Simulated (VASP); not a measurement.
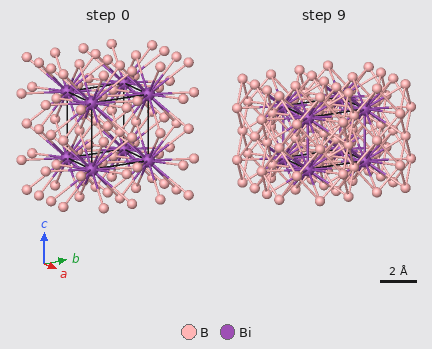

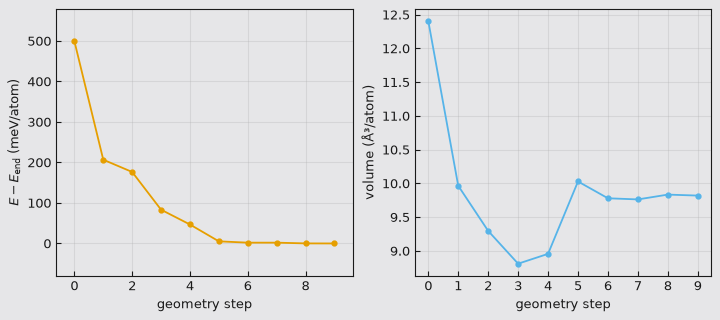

First and last geometry of a relaxation of a crystal of BiB₅ (a generated structure, set up in P6/mmm), with the history of the run. The picture is a ball-and-stick view of the cell of the calculation, seen slightly off an axis.

The run lets cell and atoms move.

Level of theory: Kohn-Sham DFT of a periodic cell, PBE, VASP PAW PBE potentials, recommended in VASP 6.6.1.

The input:
```
SYSTEM = BiB5
  PREC = Accurate
  ENCUT = 600
  EDIFF = 1E-6
  ISMEAR = 0
  SIGMA = 0.1
  LREAL = .FALSE.
  LASPH = .TRUE.
  NELM = 80
  ALGO = Fast
  ISIF = 3
  LWAVE = .FALSE.
  LCHARG = .FALSE.
  GGA = PE
  IBRION = 2
  NSW = 90
  EDIFFG = -0.04
```

Launched with:
```bash
cat potpaw_PBE.64/B/POTCAR potpaw_PBE.64/Bi_d/POTCAR > POTCAR
mpirun -np 1 vasp_std > vasp.out
```

**Did the run converge, and what did it change?**

It converged. No atom moves by more than 0.005 Å relative to the cell. The volume changes by −20.9 %, with a = b 4.739 → 4.771 Å (+0.7 %), c 3.828 → 2.989 Å (−21.9 %). Some distances before and after: Bi–Bi 3.828 → 2.989 Å, B–B 2.353 → 2.032 Å, B–Bi 3.046 → 2.815 Å, B–Bi 2.736 → 2.754 Å. The space group stays P6/mmm (No. 191). Over 9 geometry steps the energy falls by 500 meV per atom. All forces vanish by symmetry, so only the cell relaxes. The pressure goes from −18.64 to 0.15 GPa. The volume changes by over a tenth within one run on a fixed set of plane waves, so the end point should be relaxed again from the new cell.

Run time: the PBE cell relaxation behind this (6 atoms in its input) took 4.2 min of wall time on one MPI rank of Intel Xeon Platinum 8488C (Sapphire Rapids). The host was shared with other jobs, which can slow a run.

A second look at the settings:

There is a warning in the output of the VASP run above:

```
Your highest band is occupied at some k-points! Unless you are
performing a calculation for an insulator or semiconductor, without
unoccupied bands, you have included TOO FEW BANDS!! Please increase
the parameter NBANDS in file INCAR to ensure that the highest band
is unoccupied at all k-points. It is always recommended to include
a few unoccupied bands to accelerate the convergence of
molecular-dynamics runs (even for insulators or semiconductors),
since the presence of unoccupied bands improves wavefunction
prediction and helps to suppress 'band-crossings'.
```

With 19 bands the highest one wasn't always empty. A run without an empty band can't tell whether further states should be occupied, and if they should, its results are off.

The run was repeated with this line in the INCAR, and nothing else changed:

```
NBANDS = 27
```

The warning no longer appears.

|  | first run | second run |
| --- | --- | --- |
| relaxed length of the first cell vector (Å) | 4.771 | 4.774 |
| relaxed length of the third cell vector (Å) | 2.989 | 2.990 |

Here the values hardly move, which could only be known by checking.

Both runs used VASP 6.6.1, the later one in a build with local bug fixes. The second took 294 s on one core of an Intel Xeon Platinum 8259CL, on a shared host.
